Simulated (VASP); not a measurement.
## Run report: In₃GaN₄, geometry relaxation (part 2 of 5)

Continued. System: In₃GaN₄ (8 atoms in the cell). Method: Kohn-Sham DFT of a periodic cell, LDA, VASP PAW LDA potentials, recommended, no spin polarisation (VASP 6.6.1); cutoff 300 eV, 5×3×5 k-mesh, Gaussian smearing of 0.02 eV. 

Geometry of the input (Å; fractional positions):
```
-1.7263  2.9901  0.0000
-5.1790  -2.9901  0.0000
3.4527  0.0000  5.6218
In 0.2495  0.9162  0.4991
In 0.7495  0.4162  0.4991
In 0.4995  0.8329  0.9991
Ga 0.9995  0.3329  0.9991
N  0.9380  0.6046  0.8759
N  0.4380  0.1046  0.8759
N  0.1880  0.5213  0.3759
N  0.6880  0.0213  0.3759
```

**OSZICAR, continued**
```
DAV:   2    -0.514154867973E+02    0.39518E-03   -0.34797E-03  2912   0.761E-01    0.873E-02
DAV:   3    -0.514153088611E+02    0.17794E-03   -0.43004E-04  3088   0.266E-01    0.484E-02
DAV:   4    -0.514152812414E+02    0.27620E-04   -0.12004E-04  3376   0.147E-01    0.184E-02
DAV:   5    -0.514152820545E+02   -0.81305E-06   -0.29774E-05  2464   0.684E-02    0.100E-02
DAV:   6    -0.514152822357E+02   -0.18126E-06   -0.39572E-06  1832   0.175E-02
  17 F= -.51415282E+02 E0= -.51415282E+02  d E =-.380523E-03
       N       E                     dE             d eps       ncg     rms          rms(c)
DAV:   1    -0.514155177757E+02   -0.23572E-03   -0.29297E-02  2866   0.120E+00    0.131E-01
DAV:   2    -0.514153927999E+02    0.12498E-03   -0.11499E-03  2904   0.440E-01    0.494E-02
DAV:   3    -0.514153356429E+02    0.57157E-04   -0.14369E-04  3072   0.154E-01    0.279E-02
DAV:   4    -0.514153268441E+02    0.87988E-05   -0.39084E-05  3368   0.870E-02    0.107E-02
DAV:   5    -0.514153270501E+02   -0.20603E-06   -0.96405E-06  2224   0.392E-02
  18 F= -.51415327E+02 E0= -.51415327E+02  d E =-.425337E-03
       N       E                     dE             d eps       ncg     rms          rms(c)
DAV:   1    -0.514156865052E+02   -0.35966E-03   -0.11481E-01  2666   0.210E+00    0.166E-01
DAV:   2    -0.514156640959E+02    0.22409E-04   -0.36460E-03  2856   0.627E-01    0.613E-02
DAV:   3    -0.514155931475E+02    0.70948E-04   -0.29046E-04  3072   0.248E-01    0.358E-02
DAV:   4    -0.514155807122E+02    0.12435E-04   -0.73508E-05  3448   0.153E-01    0.157E-02
DAV:   5    -0.514155810507E+02   -0.33851E-06   -0.19958E-05  2565   0.567E-02    0.780E-03
DAV:   6    -0.514155811404E+02   -0.89643E-07   -0.25191E-06  1536   0.170E-02
  19 F= -.51415581E+02 E0= -.51415581E+02  d E =-.254090E-03
       N       E                     dE             d eps       ncg     rms          rms(c)
DAV:   1    -0.514156408731E+02   -0.59822E-04   -0.41981E-02  2679   0.127E+00    0.100E-01
DAV:   2    -0.514156295127E+02    0.11360E-04   -0.12982E-03  2872   0.379E-01    0.369E-02
DAV:   3    -0.514156034745E+02    0.26038E-04   -0.10480E-04  3098   0.149E-01    0.217E-02
DAV:   4    -0.514155990202E+02    0.44542E-05   -0.26386E-05  3456   0.895E-02    0.963E-03
DAV:   5    -0.514155991008E+02   -0.80599E-07   -0.65890E-06  1936   0.329E-02
  20 F= -.51415599E+02 E0= -.51415599E+02  d E =-.272051E-03
       N       E                     dE             d eps       ncg     rms          rms(c)
DAV:   1    -0.514156100792E+02   -0.11059E-04   -0.46871E-03  2688   0.426E-01    0.341E-02
DAV:   2    -0.514156084067E+02    0.16726E-05   -0.14399E-04  2840   0.126E-01    0.128E-02
DAV:   3    -0.514156054058E+02    0.30009E-05   -0.11850E-05  2848   0.495E-02    0.696E-03
DAV:   4    -0.514156048415E+02    0.56427E-06   -0.25881E-06  1511   0.333E-02
  21 F= -.51415605E+02 E0= -.51415605E+02  d E =-.277791E-03
       N       E                     dE             d eps       ncg     rms          rms(c)
DAV:   1    -0.514156130809E+02   -0.76751E-05   -0.29369E-02  2187   0.930E-01    0.890E-02
DAV:   2    -0.514157114735E+02   -0.98393E-04   -0.14604E-03  3064   0.361E-01    0.305E-02
DAV:   3    -0.514157012319E+02    0.10242E-04   -0.69652E-05  3254   0.118E-01    0.220E-02
DAV:   4    -0.514156960235E+02    0.52083E-05   -0.13810E-05  3256   0.548E-02    0.857E-03
DAV:   5    -0.514156959943E+02    0.29253E-07   -0.48078E-06  2010   0.222E-02
  22 F= -.51415696E+02 E0= -.51415696E+02  d E =-.911528E-04
       N       E                     dE             d eps       ncg     rms          rms(c)
DAV:   1    -0.514156938729E+02    0.21506E-05   -0.12643E-03  2220   0.194E-01    0.183E-02
DAV:   2    -0.514156981471E+02   -0.42742E-05   -0.63009E-05  3045   0.717E-02    0.645E-03
DAV:   3    -0.514156976317E+02    0.51542E-06   -0.21473E-06  1424   0.250E-02
  23 F= -.51415698E+02 E0= -.51415698E+02  d E =-.927902E-04
       N       E                     dE             d eps       ncg     rms          rms(c)
DAV:   1    -0.514158297928E+02   -0.13165E-03   -0.17529E-02  2834   0.104E+00    0.993E-02
DAV:   2    -0.514157770742E+02    0.52719E-04   -0.77151E-04  3008   0.339E-01    0.320E-02
DAV:   3    -0.514157538121E+02    0.23262E-04   -0.63690E-05  3088   0.116E-01    0.186E-02
DAV:   4    -0.514157499036E+02    0.39085E-05   -0.18443E-05  3408   0.628E-02    0.834E-03
DAV:   5    -0.514157499732E+02   -0.69651E-07   -0.46958E-06  1904   0.267E-02
  24 F= -.51415750E+02 E0= -.51415750E+02  d E =-.523415E-04
       N       E                     dE             d eps       ncg     rms          rms(c)
DAV:   1    -0.514157598862E+02   -0.99827E-05   -0.15662E-03  2827   0.309E-01    0.292E-02
DAV:   2    -0.514157555726E+02    0.43136E-05   -0.69799E-05  3000   0.102E-01    0.934E-03
DAV:   3    -0.514157534728E+02    0.20998E-05   -0.50362E-06  2148   0.350E-02    0.488E-03
DAV:   4    -0.514157530930E+02    0.37987E-06   -0.15160E-06  1312   0.189E-02
  25 F= -.51415753E+02 E0= -.51415753E+02  d E =-.554613E-04
       N       E                     dE             d eps       ncg     rms          rms(c)
DAV:   1    -0.514157734020E+02   -0.19929E-04   -0.10839E-02  2240   0.586E-01    0.438E-02
DAV:   2    -0.514157992222E+02   -0.25820E-04   -0.38738E-04  2792   0.163E-01    0.126E-02
DAV:   3    -0.514157974552E+02    0.17670E-05   -0.22257E-05  2928   0.588E-02    0.956E-03
DAV:   4    -0.514157965379E+02    0.91729E-06   -0.31863E-06  1591   0.365E-02
  26 F= -.51415797E+02 E0= -.51415797E+02  d E =-.434449E-04
       N       E                     dE             d eps       ncg     rms          rms(c)
DAV:   1    -0.514157409163E+02    0.56539E-04   -0.41894E-02  2240   0.116E+00    0.861E-02
DAV:   2    -0.514158413679E+02   -0.10045E-03   -0.15133E-03  2776   0.330E-01    0.245E-02
DAV:   3    -0.514158348326E+02    0.65353E-05   -0.91429E-05  3032   0.123E-01    0.193E-02
DAV:   4    -0.514158316937E+02    0.31388E-05   -0.16278E-05  3264   0.702E-02    0.898E-03
DAV:   5    -0.514158316624E+02    0.31294E-07   -0.51785E-06  1949   0.341E-02
  27 F= -.51415832E+02 E0= -.51415832E+02  d E =-.785695E-04
       N       E                     dE             d eps       ncg     rms          rms(c)
DAV:   1    -0.514158449902E+02   -0.13296E-04   -0.11912E-02  2097   0.592E-01    0.393E-02
DAV:   2    -0.514158801851E+02   -0.35195E-04   -0.43645E-04  3032   0.181E-01    0.158E-02
DAV:   3    -0.514158784231E+02    0.17621E-05   -0.12283E-05  2959   0.528E-02    0.113E-02
DAV:   4    -0.514158772073E+02    0.12157E-05   -0.26632E-06  1568   0.303E-02    0.328E-03
DAV:   5    -0.514158772315E+02   -0.24153E-07   -0.14523E-06  1233   0.167E-02
  28 F= -.51415877E+02 E0= -.51415877E+02  d E =-.455691E-04
       N       E                     dE             d eps       ncg     rms          rms(c)
DAV:   1    -0.514157642202E+02    0.11299E-03   -0.56352E-02  2088   0.129E+00    0.854E-02
DAV:   2    -0.514159331071E+02   -0.16889E-03   -0.20803E-03  3007   0.394E-01    0.337E-02
DAV:   3    -0.514159249475E+02    0.81596E-05   -0.59829E-05  3192   0.118E-01    0.251E-02
DAV:   4    -0.514159195392E+02    0.54083E-05   -0.14445E-05  3216   0.605E-02    0.104E-02
DAV:   5    -0.514159194983E+02    0.40894E-07   -0.39685E-06  1869   0.256E-02
  29 F= -.51415919E+02 E0= -.51415919E+02  d E =-.878358E-04
       N       E                     dE             d eps       ncg     rms          rms(c)
DAV:   1    -0.514159201689E+02   -0.62978E-06   -0.89297E-03  2070   0.517E-01    0.304E-02
DAV:   2    -0.514159464433E+02   -0.26274E-04   -0.31125E-04  2925   0.146E-01    0.114E-02
DAV:   3    -0.514159452868E+02    0.11566E-05   -0.95448E-06  2848   0.373E-02    0.865E-03
DAV:   4    -0.514159444572E+02    0.82953E-06   -0.16891E-06  1312   0.286E-02
  30 F= -.51415944E+02 E0= -.51415944E+02  d E =-.249590E-04
       N       E                     dE             d eps       ncg     rms          rms(c)
DAV:   1    -0.514159078216E+02    0.37465E-04   -0.17433E-02  2073   0.724E-01    0.423E-02
DAV:   2    -0.514159592893E+02   -0.51468E-04   -0.60591E-04  2871   0.203E-01    0.155E-02
DAV:   3    -0.514159572560E+02    0.20333E-05   -0.19974E-05  3216   0.524E-02    0.125E-02
DAV:   4    -0.514159557189E+02    0.15372E-05   -0.26478E-06  1632   0.333E-02    0.428E-03
DAV:   5    -0.514159557194E+02   -0.50295E-09   -0.24757E-06  1482   0.177E-02
  31 F= -.51415956E+02 E0= -.51415956E+02  d E =-.362211E-04
       N       E                     dE             d eps       ncg     rms          rms(c)
DAV:   1    -0.514159539777E+02    0.17411E-05   -0.10505E-02  2064   0.557E-01    0.446E-02
DAV:   2    -0.514159782953E+02   -0.24318E-04   -0.40631E-04  2856   0.188E-01    0.143E-02
DAV:   3    -0.514159748593E+02    0.34360E-05   -0.28452E-05  3192   0.749E-02    0.961E-03
DAV:   4    -0.514159735262E+02    0.13331E-05   -0.52153E-06  2010   0.371E-02    0.350E-03
DAV:   5    -0.514159736094E+02   -0.83175E-07   -0.24119E-06  1520   0.211E-02
  32 F= -.51415974E+02 E0= -.51415974E+02  d E =-.178900E-04
```

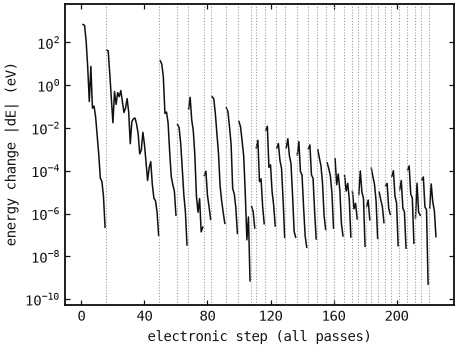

Convergence of the self-consistent field: energy change |dE| against the electronic step. Each stretch between dotted lines is the SCF of one geometry step of a relaxation. The 32 ionic steps take 3 to 34 electronic steps each. The density is held fixed in the first few steps, and dE rises again when its update begins.

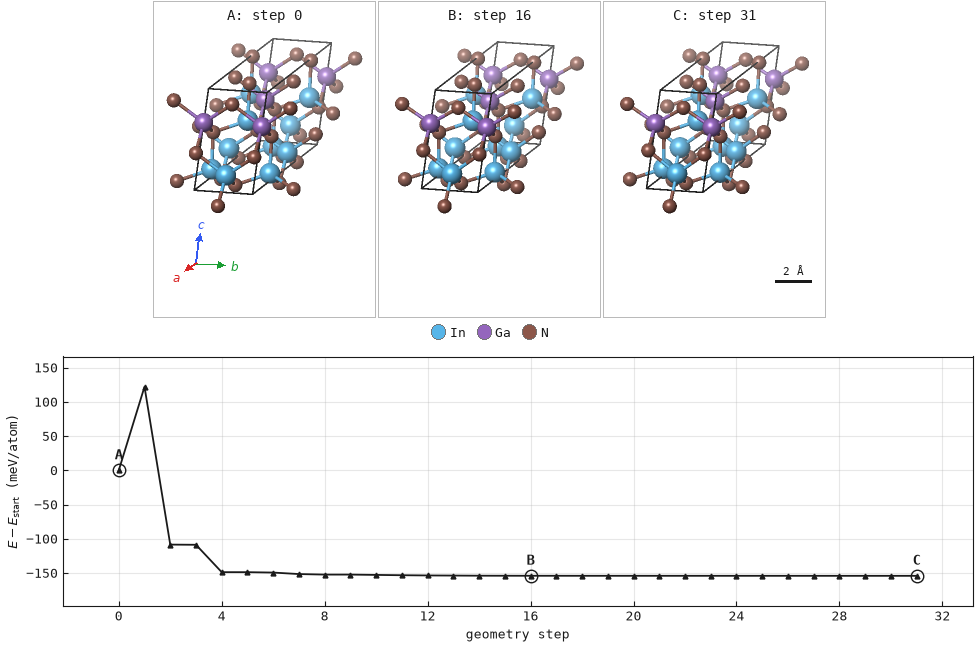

Frames of the relaxation (ball-and-stick view of the cell 2 times as large as that of the calculation, set on its symmetry axes, with bonded neighbours outside it, seen slightly off an axis) above the curves, on which the letters mark them (steps are counted from 0).

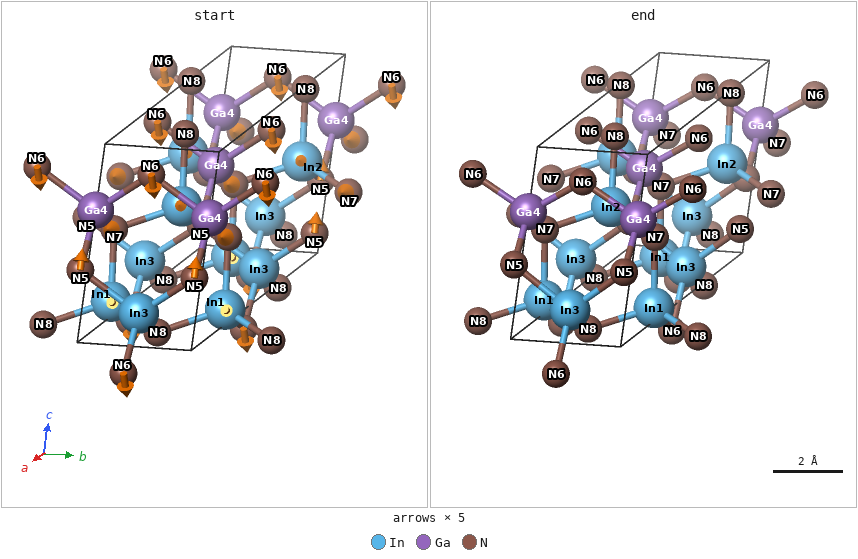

Before (left) and after (right) the relaxation, at one scale (ball-and-stick view of the cell 2 times as large as that of the calculation, set on its symmetry axes, with bonded neighbours outside it, seen slightly off an axis). The orange arrows give the displacements (without the part carried along by the change of the cell), magnified 5 times. The energy falls by 154 meV per atom in 31 geometry steps. Largest force component: 1.8 eV/Å at the start, 0.0071 eV/Å at the end. The atom that moves furthest relative to the cell is N6 (0.18 Å). By element the largest moves are N 0.18 Å, In 0.08 Å, Ga 0.02 Å. The volume changes by −9.8 %, with a 12.735 → 12.292 Å (−3.5 %), b 3.453 → 3.330 Å (−3.6 %), c 5.980 → 5.789 Å (−3.2 %). Among the contacts that change: Ga4–N7 2.118 → 1.903 Å, Ga4–N5 2.110 → 1.908 Å, Ga4–N6 2.110 → 1.958 Å, In3–N8 2.118 → 2.060 Å. Among the angles that change: N6–In1–N7 109.2° → 118.3°, In1–N6–In3 109.2° → 100.9°, N6–Ga4–N6 109.8° → 116.5°. The space group stays Cm (No. 8). (Atoms are counted from 1 in the order of the input.)

**Parts of OUTCAR**
```
SYSTEM = In3GaN4
   PREC = Accurate
   ENCUT = 300
   EDIFF = 1E-6
   ISMEAR = 0
   LREAL = .False.
   LASPH = .True.
   NELM = 100
   ISIF = 3
   GGA = CA
   IBRION = 2
   NSW = 60
   EDIFFG = -0.01

 ion  position               nearest neighbor table
   1  0.250  0.916  0.499-   7 2.11   8 2.11   8 2.11   6 2.12   3 3.45   4 3.45   3 3.45   4 3.45
                             3 3.45   4 3.45   2 3.45   2 3.45   2 3.45   2 3.45
   2  0.750  0.416  0.499-   8 2.11   7 2.11   7 2.11   5 2.12   4 3.45   3 3.45   4 3.45   3 3.45
                             4 3.45   3 3.45   1 3.45   1 3.45   1 3.45   1 3.45
   3  0.500  0.833  0.999-   6 2.11   5 2.11   5 2.11   8 2.12   1 3.45   2 3.45   1 3.45   2 3.45
                             1 3.45   2 3.45   4 3.45   4 3.45   4 3.45   4 3.45
   4  1.000  0.333  0.999-   5 2.11   6 2.11   6 2.11   7 2.12   2 3.45   2 3.45   1 3.45   1 3.45
                             2 3.45   1 3.45   3 3.45   3 3.45   3 3.45   3 3.45
   5  0.938  0.605  0.876-   4 2.11   3 2.11   3 2.11   2 2.12
   6  0.438  0.105  0.876-   3 2.11   4 2.11   4 2.11   1 2.12
   7  0.188  0.521  0.376-   1 2.11   2 2.11   2 2.11   4 2.12
   8  0.688  0.021  0.376-   2 2.11   1 2.11   1 2.11   3 2.12

  LATTYP: Found a body centered orthorhombic cell.
 ALAT       =     3.4526970775
 B/A-ratio  =     1.7320508059
 C/A-ratio  =     3.2564882837

  Lattice vectors:

 A1 = (  -3.4526970700,   0.0000000000,  -5.6218337900)
 A2 = (   3.4526970800,   0.0000000000,  -5.6218337900)
 A3 = (  -1.7263485400,  -2.9901233800,   5.6218337900)

Analysis of symmetry for initial positions (statically):
=====================================================================
 Subroutine PRICEL returns:
 Original cell was already a primitive cell.

 Routine SETGRP: Setting up the symmetry group for a
 body centered orthorhombic supercell.

 Subroutine GETGRP returns: Found  2 space group operations
 (whereof  2 operations were pure point group operations)
 out of a pool of  8 trial point group operations.

The static configuration has the point symmetry C_1h.

Analysis of symmetry for dynamics (positions and initial velocities):
=====================================================================
 Subroutine PRICEL returns:
 Original cell was already a primitive cell.

 Routine SETGRP: Setting up the symmetry group for a
 body centered orthorhombic supercell.

 Subroutine GETGRP returns: Found  2 space group operations
 (whereof  2 operations were pure point group operations)
 out of a pool of  8 trial point group operations.

The dynamic configuration has the point symmetry C_1h.

 Subroutine INISYM returns: Found  2 space group operations
 (whereof  2 operations are pure point group operations),
 and found     1 'primitive' translations

----------------------------------------------------------------------------------------

                                     Primitive cell

  volume of cell :     116.0795

  direct lattice vectors                    reciprocal lattice vectors
    -1.726348540  2.990123380  0.000000000    -0.144814326  0.250825770  0.088938951
    -5.179045610 -2.990123380  0.000000000    -0.144814326 -0.083608590  0.088938951
     3.452697070  0.000000000  5.621833790     0.000000000  0.000000000  0.177877902

  length of vectors
     3.452697078  5.980246756  6.597433760     0.302976720  0.189398317  0.177877902

  position of ions in fractional coordinates (direct lattice)
     0.249541850  0.916208520  0.499083710
     0.749541850  0.416208520  0.499083710
     0.499541860  0.832875190  0.999083710
     0.999541860  0.332875190  0.999083710
     0.937958140  0.604624810  0.875916290
     0.437958140  0.104624810  0.875916290
     0.187958150  0.521291480  0.375916290
     0.687958150  0.021291480  0.375916290

  ion indices of the primitive-cell ions
   primitive index   ion index
                 1           1
                 2           2
                 3           3
                 4           4
                 5           5
                 6           6
                 7           7
                 8           8

----------------------------------------------------------------------------------------

 KPOINTS: Automatic mesh

Automatic generation of k-mesh.
 Grid dimensions read from file:
 generate k-points for:    5    3    5

 Generating k-lattice:

  Cartesian coordinates                     Fractional coordinates (reciprocal lattice)
    -0.028962865  0.050165154  0.017787790     0.200000000  0.000000000  0.000000000
    -0.048271442 -0.027869530  0.029646317    -0.000000000  0.333333333  0.000000000
     0.000000000  0.000000000  0.035575580     0.000000000  0.000000000  0.200000000

  Length of vectors
     0.060595344  0.063132772  0.035575580

  Shift w.r.t. Gamma in fractional coordinates (k-lattice)
     0.000000000  0.000000000  0.000000000

 -----------------------------------------------------------------------------
|                                                                             |
|           W    W    AA    RRRRR   N    N  II  N    N   GGGG   !!!           |
|           W    W   A  A   R    R  NN   N  II  NN   N  G    G  !!!           |
|           W    W  A    A  R    R  N N  N  II  N N  N  G       !!!           |
|           W WW W  AAAAAA  RRRRR   N  N N  II  N  N N  G  GGG   !            |
|           WW  WW  A    A  R   R   N   NN  II  N   NN  G    G                |
|           W    W  A    A  R    R  N    N  II  N    N   GGGG   !!!           |
|                                                                             |
|     Your reciprocal lattice and k-lattice belong to different lattice       |
|     classes:                                                                |
|                                                                             |
|        The reciprocal lattice is face-centered orthorhombic,                |
|        whereas your k-lattice is base-centered monoclinic.                  |
|                                                                             |
|     Results are often still useful ...                                      |
|                                                                             |
 -----------------------------------------------------------------------------

 WARNING: IBZKPT: internal override: KBLOWUP is changed to .FALSE.
      ... skipping the blow-up phase ...
```

(Continued in part 3 of 5.)

Time and hardware: the LDA cell relaxation behind this (8 atoms in its input) took 7.6 min of wall time on 2 MPI ranks of Intel Xeon Platinum 8488C (Sapphire Rapids). Launch command: `mpirun -np 2 vasp_std > vasp.out`. The host was shared with other jobs, which can slow a run.

A second look at the settings:

A setting needs another look in the VASP run above. ENCUT = 300 eV lies below the default cutoff (ENMAX) of the N potential. An incomplete basis shows most in the stress, where it acts as a false pressure (Pulay stress), and so also in a relaxed cell. The usual choice for stresses is about 1.3 times the largest ENMAX.

So the calculation was run again with this line in the INCAR, and nothing else changed:

```
ENCUT = 520
```

|  | first run | second run |
| --- | --- | --- |
| relaxed volume per atom (Å³) | 13.08 | 14.03 |
| relaxed length of the first cell vector (Å) | 3.330 | 3.414 |
| relaxed length of the second cell vector (Å) | 5.789 | 5.925 |
| relaxed length of the third cell vector (Å) | 6.367 | 6.506 |
| gap on the k mesh (eV) | 0.28 | 0.13 |

With the change the relaxed volume per atom grows by 0.95 Å³ (7.3 %) and the gap falls by 0.15 eV. As far as this setting goes, the second run's values are the better ones. The other settings and the input cell are as before, and weren't tested.

Both runs used VASP 6.6.1, the later one in a build with local bug fixes that don't change this comparison. The second took 19 min on one core of an Intel Xeon Platinum 8375C, on a shared host.
